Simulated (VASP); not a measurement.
# Geometry relaxation of C (part 3 of 3)

Continued. System: C (P6₃/mmc, 4 atoms in the cell). Method: Kohn-Sham DFT of a periodic cell, PBE with D3(BJ), VASP PAW PBE potentials, recommended, no spin polarisation (VASP 6.6.1); cutoff 350 eV, 15×15×6 k-mesh, Gaussian smearing of 0.02 eV. The structure derives from an entry of the Crystallography Open Database.

Geometry of the input (Å; fractional positions):
```
2.4560  0.0000  0.0000
-1.2280  2.1270  0.0000
0.0000  0.0000  6.6960
C  0.0000  0.0000  0.7500
C  0.0000  0.0000  0.2500
C  0.3333  0.6667  0.7500
C  0.6667  0.3333  0.2500
```

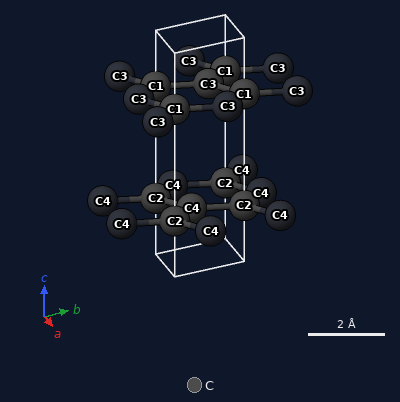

*The geometry at step 4, counting from 0 (ball-and-stick view of the cell of the calculation, seen slightly off an axis; neighbours outside the cell are drawn fainter; atoms are numbered from 1 in the order of the input).*

Parts of OUTCAR, continued:
```
  FREE ENERGIE OF THE ION-ELECTRON SYSTEM (eV)
  ---------------------------------------------------
  free  energy   TOTEN  =       -37.6104304526 eV

  energy  without entropy=      -37.6103407869  energy(sigma->0) =      -37.61038562

--------------------------------------- Ionic step        5  -------------------------------------------

 number of electron      16.0000002 magnetization

------------------------ aborting loop because EDIFF is reached ----------------------------------------

 Edisp (eV)   -0.69046

 E8    (eV) :    -0.1979

  FORCE on cell =-STRESS in cart. coord.  units (eV):
  Direction    XX          YY          ZZ          XY          YZ          ZX
  --------------------------------------------------------------------------------------
  -------------------------------------------------------------------------------------
  Total      -3.55476    -3.55476     0.30518     0.00000    -0.00000    -0.00000
  in kB    -173.20154  -173.20154    14.86940     0.00000    -0.00000    -0.00000
  external pressure =     -110.51 kB  Pullay stress =        0.00 kB

 VOLUME and BASIS-vectors are now :
 -----------------------------------------------------------------------------
  energy-cutoff  :      350.00
  volume of cell :       32.88
      direct lattice vectors                 reciprocal lattice vectors
     2.486522705  0.000000000  0.000000000     0.402168055  0.232191835 -0.000000000
    -1.243261353  2.153391828  0.000000000    -0.000000000  0.464383670  0.000000000
     0.000000000 -0.000000000  6.141198384    -0.000000000 -0.000000000  0.162834668

 POSITION                                       TOTAL-FORCE (eV/Angst)
 -----------------------------------------------------------------------------------
      0.00000     -0.00000      4.60590         0.000000     -0.000000      0.000000
      0.00000     -0.00000      1.53530        -0.000000      0.000000      0.000000
     -0.00000      1.43559      4.60590        -0.000000     -0.000000      0.000000
      1.24326      0.71780      1.53530        -0.000000      0.000000     -0.000000
 -----------------------------------------------------------------------------------
    total drift:                                0.000000     -0.000000      0.000000

  FREE ENERGIE OF THE ION-ELECTRON SYSTEM (eV)
  ---------------------------------------------------
  free  energy   TOTEN  =       -37.5680349201 eV

  energy  without entropy=      -37.5679668065  energy(sigma->0) =      -37.56800086

--------------------------------------- Ionic step        6  -------------------------------------------

 number of electron      16.0000002 magnetization

------------------------ aborting loop because EDIFF is reached ----------------------------------------

 Edisp (eV)   -0.68252

 E8    (eV) :    -0.1953

  FORCE on cell =-STRESS in cart. coord.  units (eV):
  Direction    XX          YY          ZZ          XY          YZ          ZX
  --------------------------------------------------------------------------------------
  -------------------------------------------------------------------------------------
  Total      -0.00167    -0.00167     0.01910    -0.00000     0.00000     0.00000
  in kB      -0.08204    -0.08204     0.93979    -0.00000     0.00000     0.00000
  external pressure =        0.26 kB  Pullay stress =        0.00 kB

 VOLUME and BASIS-vectors are now :
 -----------------------------------------------------------------------------
  energy-cutoff  :      350.00
  volume of cell :       32.56
      direct lattice vectors                 reciprocal lattice vectors
     2.457208708  0.000000000  0.000000000     0.406965838  0.234961836 -0.000000000
    -1.228604354  2.128005162  0.000000000    -0.000000000  0.469923672  0.000000000
     0.000000000 -0.000000000  6.226193150    -0.000000000 -0.000000000  0.160611786

 POSITION                                       TOTAL-FORCE (eV/Angst)
 -----------------------------------------------------------------------------------
      0.00000     -0.00000      4.66964        -0.000000     -0.000000     -0.000000
      0.00000     -0.00000      1.55655         0.000000      0.000000     -0.000000
     -0.00000      1.41867      4.66964        -0.000000      0.000000      0.000000
      1.22860      0.70934      1.55655         0.000000     -0.000000      0.000000
 -----------------------------------------------------------------------------------
    total drift:                                0.000000     -0.000000      0.000000

  FREE ENERGIE OF THE ION-ELECTRON SYSTEM (eV)
  ---------------------------------------------------
  free  energy   TOTEN  =       -37.6129078442 eV

  energy  without entropy=      -37.6128225751  energy(sigma->0) =      -37.61286521

--------------------------------------- Ionic step        7  -------------------------------------------

 number of electron      16.0000002 magnetization

------------------------ aborting loop because EDIFF is reached ----------------------------------------

 Edisp (eV)   -0.68248

 E8    (eV) :    -0.1952

  FORCE on cell =-STRESS in cart. coord.  units (eV):
  Direction    XX          YY          ZZ          XY          YZ          ZX
  --------------------------------------------------------------------------------------
  -------------------------------------------------------------------------------------
  Total       0.01536     0.01536     0.01532    -0.00000    -0.00000     0.00000
  in kB       0.75600     0.75600     0.75402    -0.00000    -0.00000     0.00000
  external pressure =        0.76 kB  Pullay stress =        0.00 kB

 VOLUME and BASIS-vectors are now :
 -----------------------------------------------------------------------------
  energy-cutoff  :      350.00
  volume of cell :       32.55
      direct lattice vectors                 reciprocal lattice vectors
     2.457071101  0.000000000  0.000000000     0.406988629  0.234974995 -0.000000000
    -1.228535551  2.127885991  0.000000000    -0.000000000  0.469949990  0.000000000
     0.000000000 -0.000000000  6.226592135    -0.000000000 -0.000000000  0.160601494

 POSITION                                       TOTAL-FORCE (eV/Angst)
 -----------------------------------------------------------------------------------
      0.00000     -0.00000      4.66994         0.000000     -0.000000      0.000000
      0.00000     -0.00000      1.55665        -0.000000      0.000000     -0.000000
     -0.00000      1.41859      4.66994         0.000000     -0.000000      0.000000
      1.22854      0.70930      1.55665        -0.000000      0.000000     -0.000000
 -----------------------------------------------------------------------------------
    total drift:                                0.000000     -0.000000      0.000000

  FREE ENERGIE OF THE ION-ELECTRON SYSTEM (eV)
  ---------------------------------------------------
  free  energy   TOTEN  =       -37.6129083561 eV

  energy  without entropy=      -37.6128230057  energy(sigma->0) =      -37.61286568

--------------------------------------- Ionic step        8  -------------------------------------------

 number of electron      16.0000002 magnetization

 Free energy of the ion-electron system (eV)
  ---------------------------------------------------
  ext. energy  EPLUGINS =         0.00000000
  ---------------------------------------------------
  free energy    TOTEN  =       -36.93079105 eV

  energy without entropy =      -36.93070521  energy(sigma->0) =      -36.93074813

 E-fermi :   5.3973     XC(G=0): -10.8588     alpha+bet :-12.3082

 val. band max:        5.3767220355   @ k =   0.3333   0.3333   0.1667
 cond. band min:       5.3988903699   @ k =   0.3333   0.3333   0.5000
 fundamental gap:      0.0221683343
 Fermi energy:         5.3973455688

 k-point     1 :       0.0000    0.0000    0.0000
  band No.  band energies     occupation
      1     -14.4244      2.00000
      2     -13.9069      2.00000
      3      -3.5156      2.00000
      4      -0.7054      2.00000
      5       2.4162      2.00000
      6       2.4162      2.00000
      7       2.4452      2.00000
      8       2.4452      2.00000
      9      10.4032      0.00000
     10      13.8445      0.00000
     11      13.8445      0.00000
     12      13.9564      0.00000

 k-point     2 :       0.0667    0.0000    0.0000
  band No.  band energies     occupation
      1     -14.3173      2.00000
      2     -13.8027      2.00000
      3      -3.3852      2.00000
      4      -0.5883      2.00000
      5       1.9700      2.00000
      6       2.0256      2.00000
      7       2.1815      2.00000
      8       2.2263      2.00000
      9      10.5261      0.00000
     10      13.8758      0.00000
     11      14.0003      0.00000
     12      14.3013      0.00000

 k-point     3 :       0.1333    0.0000    0.0000
  band No.  band energies     occupation
      1     -13.9961      2.00000
      2     -13.4906      2.00000
      3      -2.9951      2.00000
      4      -0.2333      2.00000
      5       0.8134      2.00000
      6       0.9114      2.00000
      7       1.5923      2.00000
      8       1.6672      2.00000
      9      10.8988      0.00000
     10      13.8481      0.00000
     11      14.0690      0.00000
     12      15.3544      0.00000

 k-point     4 :       0.2000   -0.0000    0.0000
  band No.  band energies     occupation
      1     -13.4633      2.00000
      2     -12.9729      2.00000
      3      -2.3503      2.00000
      4      -0.7655      2.00000
      5      -0.6196      2.00000
      6       0.3493      2.00000
      7       0.8739      2.00000
      8       0.9646      2.00000
      9      11.5199      0.00000
     10      13.6257      0.00000
     11      13.7233      0.00000
     12      14.0168      0.00000

 k-point     5 :       0.2667    0.0000    0.0000
  band No.  band energies     occupation
      1     -12.7233      2.00000
      2     -12.2533      2.00000
      3      -2.5346      2.00000
      4      -2.3343      2.00000
      5      -1.4646      2.00000
      6       0.1792      2.00000
      7       0.2782      2.00000
      8       1.1359      2.00000
      9      11.7872      0.00000
     10      12.3671      0.00000
     11      12.8519      0.00000
     12      13.3162      0.00000

 [... the levels of 18 k-points are left out ...]

 k-point    24 :       0.4000    0.2000    0.0000
  band No.  band energies     occupation
      1      -8.3776      2.00000
      2      -8.1912      2.00000
      3      -7.3302      2.00000
      4      -7.2132      2.00000
      5      -3.5311      2.00000
      6      -3.3390      2.00000
      7       3.2579      2.00000
      8       4.2054      2.00000
      9       6.9432      0.00000
     10       6.9986      0.00000
     11      15.9380      0.00000
     12      16.8852      0.00000

 [... further k-points ...]

------------------------ aborting loop because EDIFF is reached ----------------------------------------

 Edisp (eV)   -0.68212

 E8    (eV) :    -0.1951

  FORCE on cell =-STRESS in cart. coord.  units (eV):
  Direction    XX          YY          ZZ          XY          YZ          ZX
  --------------------------------------------------------------------------------------
  -------------------------------------------------------------------------------------
  Total       0.00673     0.00673     0.00366    -0.00000     0.00000     0.00000
  in kB       0.33129     0.33129     0.18000    -0.00000     0.00000     0.00000
  external pressure =        0.28 kB  Pullay stress =        0.00 kB

 VOLUME and BASIS-vectors are now :
 -----------------------------------------------------------------------------
  energy-cutoff  :      350.00
  volume of cell :       32.57
      direct lattice vectors                 reciprocal lattice vectors
     2.457119911 -0.000000000  0.000000000     0.406980545  0.234970327 -0.000000000
    -1.228559956  2.127928262  0.000000000     0.000000000  0.469940654  0.000000000
     0.000000000 -0.000000000  6.229457051    -0.000000000 -0.000000000  0.160527634

 POSITION                                       TOTAL-FORCE (eV/Angst)
 -----------------------------------------------------------------------------------
      0.00000     -0.00000      4.67209         0.000000     -0.000000     -0.000000
      0.00000     -0.00000      1.55736        -0.000000      0.000000     -0.000000
     -0.00000      1.41862      4.67209        -0.000000     -0.000000     -0.000000
      1.22856      0.70931      1.55736         0.000000      0.000000      0.000000
 -----------------------------------------------------------------------------------
    total drift:                                0.000000     -0.000000      0.000000

  FREE ENERGIE OF THE ION-ELECTRON SYSTEM (eV)
  ---------------------------------------------------
  free  energy   TOTEN  =       -37.6129141607 eV

  energy  without entropy=      -37.6128283189  energy(sigma->0) =      -37.61287124

 reached required accuracy - stopping structural energy minimisation
```

CONTCAR:
```
C
   1.00000000000000
     2.4571199113632742   -0.0000000000000000    0.0000000000000000
    -1.2285599556816371    2.1279282616883264    0.0000000000000000
     0.0000000000000000   -0.0000000000000000    6.2294570513733145
  C
     4
Direct
     0.0000000000000000    0.0000000000000000    0.7500000000000000
     0.0000000000000000    0.0000000000000000    0.2500000000000000
     0.3333333300000021    0.6666666699999979    0.7500000000000000
     0.6666666699999979    0.3333333300000021    0.2500000000000000

  0.00000000E+00  0.00000000E+00  0.00000000E+00
  0.00000000E+00  0.00000000E+00  0.00000000E+00
  0.00000000E+00  0.00000000E+00  0.00000000E+00
  0.00000000E+00  0.00000000E+00  0.00000000E+00
```

Trajectory as extended XYZ (Å, eV, eV/Å), 8 frames, from step=0 to step=7:
```
4
Lattice="2.4560 0.0000 0.0000 -1.2280 2.1270 0.0000 0.0000 0.0000 6.6960" Properties=species:S:1:pos:R:3:forces:R:3 step=0 energy=-37.55175
C     0.0000    0.0000    5.0220    0.0000   0.0000   0.0000
C     0.0000    0.0000    1.6740    0.0000   0.0000   0.0000
C     0.0000    1.4180    5.0220    0.0000   0.0000   0.0000
C     1.2280    0.7090    1.6740    0.0000   0.0000   0.0000
4
Lattice="2.4543 0.0000 0.0000 -1.2271 2.1255 0.0000 0.0000 -0.0000 6.5592" Properties=species:S:1:pos:R:3:forces:R:3 step=1 energy=-37.58154
C     2.4543    0.0000    4.9194    0.0000   0.0000   0.0000
C    -1.2271    2.1255    1.6398    0.0000   0.0000   0.0000
C     0.0000    1.4170    4.9194    0.0000   0.0000   0.0000
C     1.2271    0.7085    1.6398    0.0000   0.0000   0.0000
4
Lattice="2.4515 0.0000 0.0000 -1.2258 2.1231 0.0000 0.0000 -0.0000 6.3401" Properties=species:S:1:pos:R:3:forces:R:3 step=2 energy=-37.60783
C     0.0000    0.0000    4.7551    0.0000   0.0000   0.0000
C     0.0000    0.0000    1.5850    0.0000   0.0000   0.0000
C     0.0000    1.4154    4.7551    0.0000   0.0000   0.0000
C     1.2258    0.7077    1.5850    0.0000   0.0000   0.0000
4
Lattice="2.4503 0.0000 0.0000 -1.2252 2.1220 0.0000 0.0000 -0.0000 6.2461" Properties=species:S:1:pos:R:3:forces:R:3 step=3 energy=-37.61043
C     2.4503    0.0000    4.6846    0.0000   0.0000   0.0000
C    -1.2252    2.1220    1.5615    0.0000   0.0000   0.0000
C     0.0000    1.4147    4.6846    0.0000   0.0000   0.0000
C     1.2252    0.7073    1.5615    0.0000   0.0000   0.0000
4
Lattice="2.4865 0.0000 0.0000 -1.2433 2.1534 0.0000 0.0000 -0.0000 6.1412" Properties=species:S:1:pos:R:3:forces:R:3 step=4 energy=-37.56803
C     0.0000    0.0000    4.6059    0.0000   0.0000   0.0000
C     0.0000    0.0000    1.5353    0.0000   0.0000   0.0000
C     0.0000    1.4356    4.6059    0.0000   0.0000   0.0000
C     1.2433    0.7178    1.5353    0.0000   0.0000   0.0000
4
Lattice="2.4572 0.0000 0.0000 -1.2286 2.1280 0.0000 0.0000 -0.0000 6.2262" Properties=species:S:1:pos:R:3:forces:R:3 step=5 energy=-37.61291
C     0.0000    0.0000    4.6696    0.0000   0.0000   0.0000
C     0.0000    0.0000    1.5565    0.0000   0.0000   0.0000
C     0.0000    1.4187    4.6696    0.0000   0.0000   0.0000
C     1.2286    0.7093    1.5565    0.0000   0.0000   0.0000
4
Lattice="2.4571 0.0000 0.0000 -1.2285 2.1279 0.0000 0.0000 -0.0000 6.2266" Properties=species:S:1:pos:R:3:forces:R:3 step=6 energy=-37.61291
C     0.0000    0.0000    4.6699    0.0000   0.0000   0.0000
C     0.0000    0.0000    1.5566    0.0000   0.0000   0.0000
C     0.0000    1.4186    4.6699    0.0000   0.0000   0.0000
C     1.2285    0.7093    1.5566    0.0000   0.0000   0.0000
4
Lattice="2.4571 -0.0000 0.0000 -1.2286 2.1279 0.0000 0.0000 -0.0000 6.2295" Properties=species:S:1:pos:R:3:forces:R:3 step=7 energy=-37.61291
C     0.0000    0.0000    4.6721    0.0000   0.0000   0.0000
C     0.0000    0.0000    1.5574    0.0000   0.0000   0.0000
C     0.0000    1.4186    4.6721    0.0000   0.0000   0.0000
C     1.2286    0.7093    1.5574    0.0000   0.0000   0.0000
```

The PBE+D3(BJ) cell relaxation behind this (4 atoms in its input) needed 40 s on one MPI rank of Intel Xeon 6975P-C (Granite Rapids). Command: `mpirun -np 1 vasp_std > vasp.out`. The host was shared with other jobs, which can slow a run.

In VASP's log, the TOTEN of an electronic step leaves out the dispersion correction, which the final TOTEN includes.

A closer look at the VASP input:

There is a fault in the input of the VASP run above. ENCUT = 350 eV lies below the default cutoff (ENMAX) of the C potential. An incomplete basis shows most in the stress, where it acts as a false pressure (Pulay stress), and so also in a relaxed cell. The usual choice for stresses is about 1.3 times the largest ENMAX.

So the calculation was run again with this line in the INCAR, all else as before:

```
ENCUT = 520
```

|  | first run | second run |
| --- | --- | --- |
| relaxed volume per atom (Å³) | 8.14 | 8.85 |
| relaxed length of the first cell vector (Å) | 2.457 | 2.466 |
| relaxed length of the third cell vector (Å) | 6.229 | 6.722 |

With the change the relaxed volume per atom grows by 0.71 Å³ (8.7 %). As far as this setting goes, the second run's values are the better ones. The other settings and the input cell are as before, and weren't tested. The table's cell vectors are those of the input file, which needn't be the axes named or drawn above.

Both runs used VASP 6.6.1, the later one in a build with local bug fixes that don't change this comparison. The second took 76 s on one core of an Intel Xeon 6975P-C, on a shared host.
